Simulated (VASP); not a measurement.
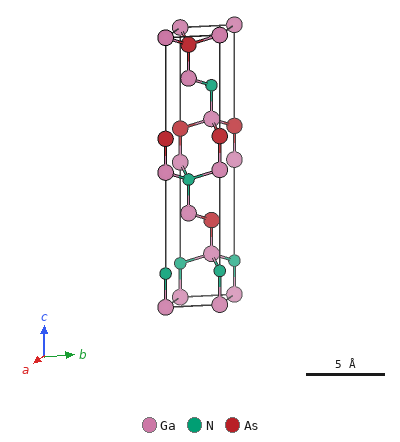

*The starting structure (ball-and-stick view of the cell 3 times as large as that of the calculation, set on its symmetry axes, seen slightly off an axis).*

Near neighbours in the crystal (not all of them lie inside the picture): Ga has 1 As at 2.22 Å and 3 N at 2.22 Å; Ga has 3 As at 2.22 Å and 1 N at 2.22 Å; N has 4 Ga at 2.22 Å; As has 4 Ga at 2.22 Å.

# Geometry relaxation, with input and output: Ga2AsN (part 1 of 3)

Ga2AsN (R3m, 4 atoms in the cell), computed with Kohn-Sham DFT of a periodic cell, LDA, VASP PAW LDA potentials, recommended, no spin polarisation (VASP 6.6.1).

INCAR
```
SYSTEM = Ga2AsN
ALGO     = Normal         ! electronic algorithm
EDIFF    = 1E-7           ! SCF threshold, eV
EDIFFG   = -0.02          ! ionic threshold
ENCUT    = 300            ! plane-wave cutoff, eV
GGA      = CA             ! functional
IBRION   = 2              ! ionic algorithm
ISIF     = 3              ! what is computed and relaxed
ISMEAR   = 0              ! smearing method
LASPH    = .TRUE.         ! aspherical terms in the spheres
LCHARG   = .FALSE.        ! write CHGCAR
LREAL    = .FALSE.        ! projectors in reciprocal space
LWAVE    = .FALSE.        ! write WAVECAR
NELM     = 60             ! most SCF steps
NSW      = 40             ! ionic steps
PREC     = Accurate       ! precision mode
SIGMA    = 0.02           ! smearing width, eV
```

KPOINTS
```
k-points
0
G
  4 4 4
  0 0 0
```

POSCAR
```
Ga2AsN
1.0
    0.0000000000     -2.5642958300     -2.5642958300
   -2.5642958300      0.0000000000     -2.5642958300
    2.5642958300      2.5642958300     -5.1285916600
Ga N As
2 1 1
Direct
    0.5000000000      0.5000000000      0.5000000000
    0.0000000000      0.0000000000      0.0000000000
    0.8750000000      0.8750000000      0.3750000000
    0.3750000000      0.3750000000      0.8750000000
```

Run on 1 thread of Intel Xeon (Granite Rapids), 176 GiB of memory available, shared host.

Launched with:
```bash
mpirun -np 1 vasp_std > vasp.out
```

OSZICAR
```
N       E                     dE             d eps       ncg     rms          rms(c)
DAV:   1     0.196949373120E+03    0.19695E+03   -0.13996E+04   594   0.193E+03
DAV:   2     0.122445417331E+01   -0.19572E+03   -0.19187E+03   628   0.375E+02
DAV:   3    -0.219576193559E+02   -0.23182E+02   -0.23026E+02   704   0.119E+02
DAV:   4    -0.227304905695E+02   -0.77287E+00   -0.77032E+00   730   0.223E+01
DAV:   5    -0.227453557268E+02   -0.14865E-01   -0.14845E-01   692   0.240E+00    0.771E+00
DAV:   6    -0.211231183376E+02    0.16222E+01   -0.99827E+00   966   0.363E+01    0.453E+00
DAV:   7    -0.209196397040E+02    0.20348E+00   -0.12295E+00   632   0.772E+00    0.252E+00
DAV:   8    -0.208793634119E+02    0.40276E-01   -0.54868E-01   684   0.429E+00    0.910E-01
DAV:   9    -0.208644580745E+02    0.14905E-01   -0.72529E-02   744   0.217E+00    0.536E-01
DAV:  10    -0.208651653596E+02   -0.70729E-03   -0.12624E-02   688   0.112E+00    0.170E-01
DAV:  11    -0.208646852189E+02    0.48014E-03   -0.23280E-03   802   0.616E-01    0.792E-02
DAV:  12    -0.208647202128E+02   -0.34994E-04   -0.24417E-04   626   0.127E-01    0.266E-02
DAV:  13    -0.208647102894E+02    0.99234E-05   -0.82978E-05   862   0.927E-02    0.147E-02
DAV:  14    -0.208647089371E+02    0.13523E-05   -0.89756E-06   716   0.264E-02    0.682E-03
DAV:  15    -0.208647087370E+02    0.20012E-06   -0.32453E-06   740   0.127E-02    0.192E-03
DAV:  16    -0.208647087371E+02   -0.10914E-09   -0.10729E-07   434   0.339E-03
   1 F= -.20864709E+02 E0= -.20864532E+02  d E =-.208647E+02
       N       E                     dE             d eps       ncg     rms          rms(c)
DAV:   1    -0.215506010812E+02   -0.68589E+00   -0.39611E+02   646   0.196E+02    0.710E+00
DAV:   2    -0.222761899021E+02   -0.72559E+00   -0.17430E+01   720   0.426E+01    0.400E+00
DAV:   3    -0.220219044950E+02    0.25429E+00   -0.10747E+00   806   0.186E+01    0.171E+00
DAV:   4    -0.219780937404E+02    0.43811E-01   -0.27718E-01   810   0.923E+00    0.399E-01
DAV:   5    -0.219772640959E+02    0.82964E-03   -0.54704E-02   680   0.318E+00    0.128E-01
DAV:   6    -0.219769879539E+02    0.27614E-03   -0.47124E-03   726   0.214E+00    0.721E-02
DAV:   7    -0.219770588710E+02   -0.70917E-04   -0.15210E-03   784   0.474E-01    0.406E-02
DAV:   8    -0.219770602333E+02   -0.13623E-05   -0.13876E-04   760   0.111E-01    0.207E-02
DAV:   9    -0.219770563385E+02    0.38948E-05   -0.24218E-05   778   0.129E-01    0.598E-03
DAV:  10    -0.219770559511E+02    0.38736E-06   -0.89100E-06   690   0.397E-02    0.266E-03
DAV:  11    -0.219770557950E+02    0.15608E-06   -0.10858E-06   748   0.127E-02    0.146E-03
DAV:  12    -0.219770558189E+02   -0.23883E-07   -0.32335E-07   502   0.117E-02
   2 F= -.21977056E+02 E0= -.21976808E+02  d E =-.111235E+01
       N       E                     dE             d eps       ncg     rms          rms(c)
DAV:   1    -0.220268341589E+02   -0.49778E-01   -0.20234E+01   636   0.378E+01    0.201E+00
DAV:   2    -0.220382054634E+02   -0.11371E-01   -0.97507E-01   802   0.126E+01    0.947E-01
DAV:   3    -0.220241364529E+02    0.14069E-01   -0.79718E-02   918   0.447E+00    0.393E-01
DAV:   4    -0.220210091707E+02    0.31273E-02   -0.12782E-02   818   0.113E+00    0.562E-02
DAV:   5    -0.220209279797E+02    0.81191E-04   -0.13368E-03   686   0.441E-01    0.400E-02
DAV:   6    -0.220209072491E+02    0.20731E-04   -0.58012E-05   812   0.183E-01    0.182E-02
DAV:   7    -0.220209028630E+02    0.43861E-05   -0.27091E-05   762   0.771E-02    0.603E-03
DAV:   8    -0.220209031810E+02   -0.31802E-06   -0.49428E-06   796   0.345E-02    0.257E-03
DAV:   9    -0.220209031634E+02    0.17661E-07   -0.87883E-07   728   0.105E-02
   3 F= -.22020903E+02 E0= -.22020622E+02  d E =-.115619E+01
       N       E                     dE             d eps       ncg     rms          rms(c)
DAV:   1    -0.220230496863E+02   -0.21465E-02   -0.68091E-01   666   0.771E+00    0.352E-01
DAV:   2    -0.220233473086E+02   -0.29762E-03   -0.32895E-02   812   0.252E+00    0.162E-01
DAV:   3    -0.220228578090E+02    0.48950E-03   -0.24799E-03   902   0.810E-01    0.628E-02
DAV:   4    -0.220227717080E+02    0.86101E-04   -0.56452E-04   792   0.215E-01    0.121E-02
DAV:   5    -0.220227704689E+02    0.12391E-05   -0.31196E-05   652   0.852E-02    0.984E-03
DAV:   6    -0.220227695375E+02    0.93143E-06   -0.24196E-06   820   0.233E-02    0.446E-03
DAV:   7    -0.220227693132E+02    0.22427E-06   -0.94611E-07   710   0.158E-02    0.635E-04
DAV:   8    -0.220227693197E+02   -0.65083E-08   -0.18005E-07   422   0.866E-03
   4 F= -.22022769E+02 E0= -.22022488E+02  d E =-.115806E+01
       N       E                     dE             d eps       ncg     rms          rms(c)
DAV:   1    -0.222983961923E+02   -0.27563E+00   -0.21575E+01   710   0.544E+01    0.335E+00
DAV:   2    -0.221715845084E+02    0.12681E+00   -0.17082E+00   724   0.199E+01    0.155E+00
DAV:   3    -0.221158735485E+02    0.55711E-01   -0.18793E-01   970   0.657E+00    0.551E-01
DAV:   4    -0.221096629490E+02    0.62106E-02   -0.28820E-02   880   0.247E+00    0.251E-01
DAV:   5    -0.221074604114E+02    0.22025E-02   -0.52019E-03   734   0.874E-01    0.102E-01
DAV:   6    -0.221071999352E+02    0.26048E-03   -0.11226E-03   820   0.404E-01    0.517E-02
DAV:   7    -0.221071795860E+02    0.20349E-04   -0.19326E-04   596   0.122E-01    0.230E-02
DAV:   8    -0.221071746637E+02    0.49223E-05   -0.29565E-05   914   0.418E-02    0.749E-03
DAV:   9    -0.221071749882E+02   -0.32449E-06   -0.83668E-06   808   0.295E-02    0.620E-03
DAV:  10    -0.221071738870E+02    0.11012E-05   -0.22417E-06   730   0.227E-02    0.239E-03
DAV:  11    -0.221071738974E+02   -0.10433E-07   -0.44676E-07   632   0.872E-03
   5 F= -.22107174E+02 E0= -.22106744E+02  d E =-.844046E-01
       N       E                     dE             d eps       ncg     rms          rms(c)
DAV:   1    -0.221072829237E+02   -0.10904E-03   -0.78878E-03   696   0.941E-01    0.686E-02
DAV:   2    -0.221072263525E+02    0.56571E-04   -0.61202E-04   778   0.413E-01    0.335E-02
DAV:   3    -0.221072083056E+02    0.18047E-04   -0.68093E-05   912   0.152E-01    0.202E-02
DAV:   4    -0.221071968338E+02    0.11472E-04   -0.17548E-05   896   0.105E-01    0.491E-03
DAV:   5    -0.221071961951E+02    0.63870E-06   -0.49254E-06   656   0.229E-02    0.151E-03
DAV:   6    -0.221071961294E+02    0.65651E-07   -0.30657E-07   550   0.758E-03
   6 F= -.22107196E+02 E0= -.22106801E+02  d E =-.844268E-01
       N       E                     dE             d eps       ncg     rms          rms(c)
DAV:   1    -0.227428508499E+02   -0.63565E+00   -0.15786E+01   732   0.490E+01    0.481E+00
DAV:   2    -0.223273285944E+02    0.41552E+00   -0.17395E+00   754   0.253E+01    0.242E+00
DAV:   3    -0.221704355246E+02    0.15689E+00   -0.30679E-01   992   0.782E+00    0.710E-01
DAV:   4    -0.221599938160E+02    0.10442E-01   -0.60054E-02   696   0.272E+00    0.141E-01
DAV:   5    -0.221598567331E+02    0.13708E-03   -0.67800E-03   620   0.968E-01    0.794E-02
DAV:   6    -0.221598026691E+02    0.54064E-04   -0.43153E-04   740   0.209E-01    0.476E-02
DAV:   7    -0.221597784234E+02    0.24246E-04   -0.10006E-04   774   0.171E-01    0.168E-02
DAV:   8    -0.221597774055E+02    0.10179E-05   -0.20873E-05   752   0.504E-02    0.565E-03
DAV:   9    -0.221597773005E+02    0.10502E-06   -0.24205E-06   680   0.193E-02    0.196E-03
DAV:  10    -0.221597773097E+02   -0.91850E-08   -0.24928E-07   502   0.914E-03
   7 F= -.22159777E+02 E0= -.22159537E+02  d E =-.525812E-01
       N       E                     dE             d eps       ncg     rms          rms(c)
DAV:   1    -0.221678121527E+02   -0.80349E-02   -0.19058E-01   740   0.581E+00    0.516E-01
DAV:   2    -0.221629880332E+02    0.48241E-02   -0.20999E-02   802   0.269E+00    0.261E-01
DAV:   3    -0.221610630944E+02    0.19249E-02   -0.33847E-03   998   0.929E-01    0.674E-02
DAV:   4    -0.221609656156E+02    0.97479E-04   -0.74762E-04   648   0.277E-01    0.167E-02
DAV:   5    -0.221609633789E+02    0.22367E-05   -0.63331E-05   690   0.814E-02    0.939E-03
DAV:   6    -0.221609626475E+02    0.73146E-06   -0.50210E-06   748   0.257E-02    0.265E-03
DAV:   7    -0.221609626077E+02    0.39785E-07   -0.11342E-06   770   0.124E-02    0.164E-03
DAV:   8    -0.221609625895E+02    0.18140E-07   -0.91048E-08   352   0.477E-03
   8 F= -.22160963E+02 E0= -.22160786E+02  d E =-.537665E-01
       N       E                     dE             d eps       ncg     rms          rms(c)
DAV:   1    -0.221613533694E+02   -0.39076E-03   -0.10211E-02   732   0.134E+00    0.120E-01
DAV:   2    -0.221610906658E+02    0.26270E-03   -0.11417E-03   788   0.627E-01    0.604E-02
DAV:   3    -0.221609877746E+02    0.10289E-03   -0.18666E-04   974   0.217E-01    0.162E-02
DAV:   4    -0.221609823531E+02    0.54215E-05   -0.44746E-05   638   0.676E-02    0.395E-03
DAV:   5    -0.221609822341E+02    0.11896E-06   -0.33227E-06   690   0.222E-02    0.204E-03
DAV:   6    -0.221609822002E+02    0.33863E-07   -0.37043E-07   596   0.105E-02
   9 F= -.22160982E+02 E0= -.22160806E+02  d E =-.537861E-01
       N       E                     dE             d eps       ncg     rms          rms(c)
DAV:   1    -0.221750974345E+02   -0.14115E-01   -0.11281E+00   678   0.125E+01    0.813E-01
DAV:   2    -0.221665332137E+02    0.85642E-02   -0.83564E-02   802   0.499E+00    0.352E-01
DAV:   3    -0.221636704181E+02    0.28628E-02   -0.95282E-03   908   0.145E+00    0.105E-01
DAV:   4    -0.221633182686E+02    0.35215E-03   -0.13326E-03   852   0.395E-01    0.294E-02
DAV:   5    -0.221632885854E+02    0.29683E-04   -0.15798E-04   614   0.117E-01    0.179E-02
DAV:   6    -0.221632817652E+02    0.68203E-05   -0.12693E-05   850   0.369E-02    0.944E-03
DAV:   7    -0.221632804589E+02    0.13063E-05   -0.57804E-06   772   0.375E-02    0.507E-03
DAV:   8    -0.221632800193E+02    0.43955E-06   -0.10801E-06   756   0.256E-02    0.122E-03
DAV:   9    -0.221632800252E+02   -0.58635E-08   -0.30495E-07   624   0.441E-03
  10 F= -.22163280E+02 E0= -.22163104E+02  d E =-.229782E-02
       N       E                     dE             d eps       ncg     rms          rms(c)
DAV:   1    -0.221650488648E+02   -0.17688E-02   -0.10963E-01   724   0.397E+00    0.249E-01
DAV:   2    -0.221641785610E+02    0.87030E-03   -0.72190E-03   810   0.146E+00    0.110E-01
DAV:   3    -0.221638786612E+02    0.29990E-03   -0.74215E-04   898   0.444E-01    0.312E-02
DAV:   4    -0.221638495120E+02    0.29149E-04   -0.14339E-04   828   0.123E-01    0.986E-03
DAV:   5    -0.221638456289E+02    0.38831E-05   -0.14041E-05   596   0.336E-02    0.468E-03
DAV:   6    -0.221638450832E+02    0.54570E-06   -0.14664E-06   888   0.100E-02    0.257E-03
DAV:   7    -0.221638449795E+02    0.10367E-06   -0.38435E-07   590   0.816E-03    0.124E-03
DAV:   8    -0.221638449508E+02    0.28669E-07   -0.63469E-08   334   0.583E-03
  11 F= -.22163845E+02 E0= -.22163669E+02  d E =-.286275E-02
       N       E                     dE             d eps       ncg     rms          rms(c)
DAV:   1    -0.221678506059E+02   -0.40056E-02   -0.25183E-01   618   0.521E+00    0.371E-01
DAV:   2    -0.221657986029E+02    0.20520E-02   -0.13883E-02   786   0.198E+00    0.188E-01
DAV:   3    -0.221649005126E+02    0.89809E-03   -0.17474E-03   858   0.707E-01    0.555E-02
DAV:   4    -0.221648381511E+02    0.62362E-04   -0.41234E-04   726   0.219E-01    0.107E-02
DAV:   5    -0.221648383654E+02   -0.21434E-06   -0.39287E-05   686   0.678E-02    0.569E-03
DAV:   6    -0.221648378708E+02    0.49460E-06   -0.27720E-06   864   0.395E-02    0.190E-03
DAV:   7    -0.221648378590E+02    0.11810E-07   -0.55323E-07   594   0.152E-02
  12 F= -.22164838E+02 E0= -.22164662E+02  d E =-.992908E-03
       N       E                     dE             d eps       ncg     rms          rms(c)
DAV:   1    -0.221650077875E+02   -0.16992E-03   -0.11149E-02   612   0.109E+00    0.785E-02
DAV:   2    -0.221649169323E+02    0.90855E-04   -0.62148E-04   778   0.418E-01    0.395E-02
DAV:   3    -0.221648775181E+02    0.39414E-04   -0.77016E-05   898   0.145E-01    0.119E-02
DAV:   4    -0.221648746284E+02    0.28897E-05   -0.17464E-05   742   0.465E-02    0.221E-03
DAV:   5    -0.221648746390E+02   -0.10617E-07   -0.17625E-06   692   0.158E-02    0.118E-03
DAV:   6    -0.221648746184E+02    0.20663E-07   -0.10529E-07   394   0.924E-03
  13 F= -.22164875E+02 E0= -.22164698E+02  d E =-.102967E-02
       N       E                     dE             d eps       ncg     rms          rms(c)
DAV:   1    -0.221659298044E+02   -0.10552E-02   -0.58465E-02   834   0.303E+00    0.206E-01
DAV:   2    -0.221652148115E+02    0.71499E-03   -0.36937E-03   810   0.112E+00    0.919E-02
DAV:   3    -0.221650030239E+02    0.21179E-03   -0.43120E-04   972   0.390E-01    0.285E-02
DAV:   4    -0.221649802704E+02    0.22754E-04   -0.11655E-04   658   0.104E-01    0.447E-03
DAV:   5    -0.221649802092E+02    0.61218E-07   -0.68296E-06   674   0.261E-02    0.319E-03
DAV:   6    -0.221649801130E+02    0.96169E-07   -0.70231E-07   770   0.748E-03
  14 F= -.22164980E+02 E0= -.22164804E+02  d E =-.105495E-03
       N       E                     dE             d eps       ncg     rms          rms(c)
DAV:   1    -0.221650838102E+02   -0.10360E-03   -0.51793E-03   834   0.905E-01    0.607E-02
DAV:   2    -0.221650215224E+02    0.62288E-04   -0.32762E-04   810   0.333E-01    0.272E-02
DAV:   3    -0.221650029132E+02    0.18609E-04   -0.37503E-05   948   0.116E-01    0.838E-03
DAV:   4    -0.221650010067E+02    0.19066E-05   -0.10804E-05   638   0.317E-02    0.137E-03
DAV:   5    -0.221650010000E+02    0.67339E-08   -0.55631E-07   632   0.744E-03
  15 F= -.22165001E+02 E0= -.22164825E+02  d E =-.126382E-03
```

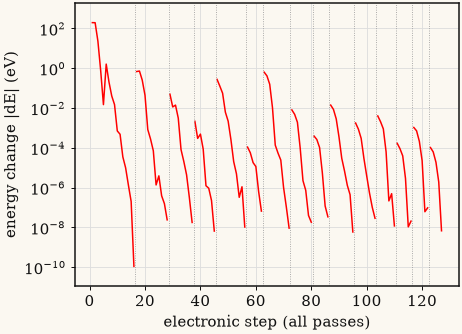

*Convergence of the self-consistent field: energy change |dE| against the electronic step. Each stretch between dotted lines is the SCF of one geometry step of a relaxation.*

The 15 ionic steps take 5 to 16 electronic steps each. The density is held fixed in the first few steps, and dE rises again when its update begins.

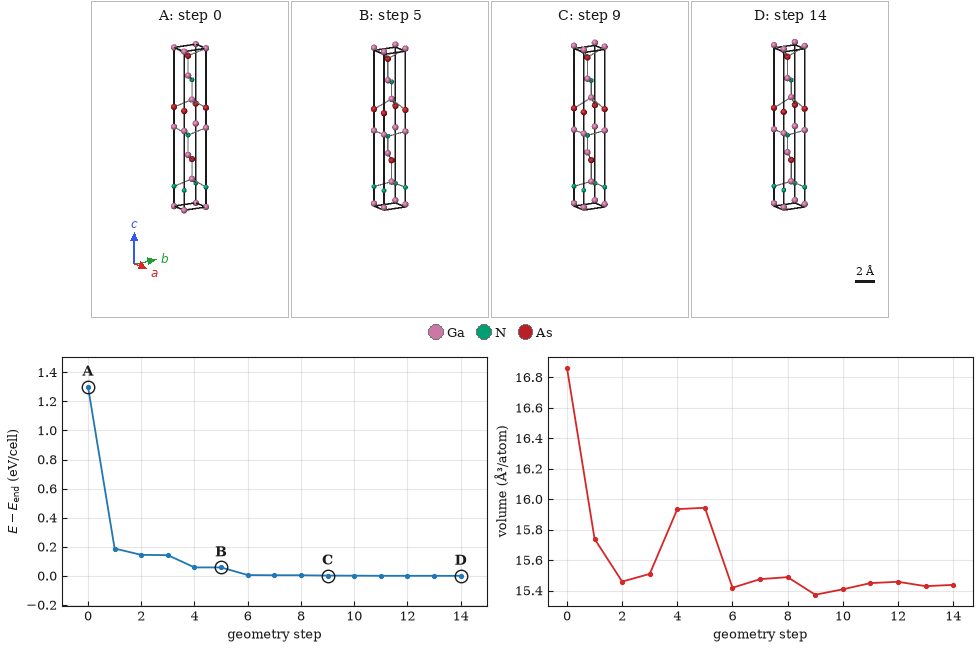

*Frames of the relaxation (ball-and-stick view of the cell 3 times as large as that of the calculation, set on its symmetry axes, seen slightly off an axis) above the curves, on which the letters mark them (steps are counted from 0).*

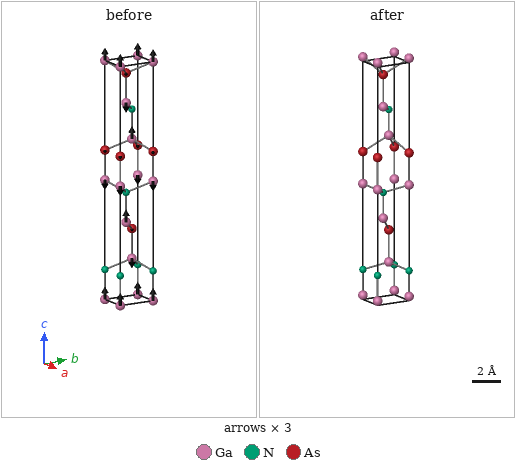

*Before (left) and after (right) the relaxation, at one scale (ball-and-stick view of the cell 3 times as large as that of the calculation, set on its symmetry axes, seen slightly off an axis). The black arrows give the displacements (without the part carried along by the change of the cell), magnified 3 times.*

Ga2 moves most relative to the cell: 0.32 Å. By element the largest moves are Ga 0.32 Å, As 0.08 Å, N 0.01 Å. The volume changes by −8.4 %, with a = b 3.626 → 3.475 Å (−4.2 %), c 17.766 → 17.713 Å (−0.3 %). Among the contacts that change: Ga2–N3 2.221 → 1.908 Å, Ga1–As4 2.221 → 2.386 Å, Ga1–N3 2.221 → 2.062 Å, Ga2–As4 2.221 → 2.304 Å. Among the angles that change: Ga2–As4–Ga2 109.5° → 97.9°, As4–Ga2–As4 109.5° → 97.9°, N3–Ga2–As4 109.5° → 119.5°. The space group stays R3m (No. 160). After 14 geometry steps the energy has fallen by 1.300 eV per cell of the calculation. (Atoms are counted from 1 in the order of the input.)

Parts of OUTCAR
```
SYSTEM = Ga2AsN
   EDIFF = 1E-7
   EDIFFG = -0.02
   ENCUT = 300
   GGA = CA
   IBRION = 2
   ISIF = 3
   ISMEAR = 0
   LASPH = .TRUE.
   LREAL = .FALSE.
   NELM = 60
   NSW = 40
   PREC = Accurate

 ion  position               nearest neighbor table
   1  0.500  0.500  0.500-   3 2.22   4 2.22   3 2.22   3 2.22
   2  0.000  0.000  0.000-   3 2.22   4 2.22   4 2.22   4 2.22
   3  0.875  0.875  0.375-   1 2.22   1 2.22   1 2.22   2 2.22
   4  0.375  0.375  0.875-   2 2.22   2 2.22   1 2.22   2 2.22

  LATTYP: Found a trigonal (rhomboedric) cell.
 ALAT       =     6.2812163330
 COS(alpha) =     0.8333333333

  Lattice vectors:

 A1 = (   2.5642958300,   5.1285916600,  -2.5642958300)
 A2 = (   5.1285916600,   2.5642958300,  -2.5642958300)
 A3 = (   2.5642958300,   2.5642958300,  -5.1285916600)

Analysis of symmetry for initial positions (statically):
=====================================================================
 Subroutine PRICEL returns:
 Original cell was already a primitive cell.

 Routine SETGRP: Setting up the symmetry group for a
 trigonal (rhombohedral) supercell.

 Subroutine GETGRP returns: Found  6 space group operations
 (whereof  6 operations were pure point group operations)
 out of a pool of 12 trial point group operations.

The static configuration has the point symmetry C_3v.

Analysis of symmetry for dynamics (positions and initial velocities):
=====================================================================
 Subroutine PRICEL returns:
 Original cell was already a primitive cell.

 Routine SETGRP: Setting up the symmetry group for a
 trigonal (rhombohedral) supercell.

 Subroutine GETGRP returns: Found  6 space group operations
 (whereof  6 operations were pure point group operations)
 out of a pool of 12 trial point group operations.

The dynamic configuration has the point symmetry C_3v.

 Subroutine INISYM returns: Found  6 space group operations
 (whereof  6 operations are pure point group operations),
 and found     1 'primitive' translations
```

Cost: the LDA cell relaxation behind this (4 atoms in its input) took 40 s (wall time) on one MPI rank of Intel Xeon 6975P-C (Granite Rapids). The machine was shared with other jobs.

Follow-up:

There is a fault in the input of the VASP run above. ENCUT = 300 eV lies below the default cutoff (ENMAX) of the N potential. An incomplete basis shows most in the stress, where it acts as a false pressure (Pulay stress), and so also in a relaxed cell. The usual choice for stresses is about 1.3 times the largest ENMAX.

The run was repeated with this line in the INCAR, and nothing else changed:

```
ENCUT = 520
```

|  | first run | second run |
| --- | --- | --- |
| relaxed volume per atom (Å³) | 15.44 | 16.17 |
| relaxed length of the first cell vector (Å) | 3.475 | 3.526 |
| relaxed length of the third cell vector (Å) | 6.236 | 6.342 |

With the change the relaxed volume per atom grows by 0.73 Å³ (4.7 %). As far as this setting goes, the second run's values are the better ones. The other settings and the input cell are as before, and weren't tested.

Both runs used VASP 6.6.1, the later one in a build with local bug fixes that don't change this comparison. The second took 104 s on one core of an Intel Xeon 6975P-C, on a shared host.
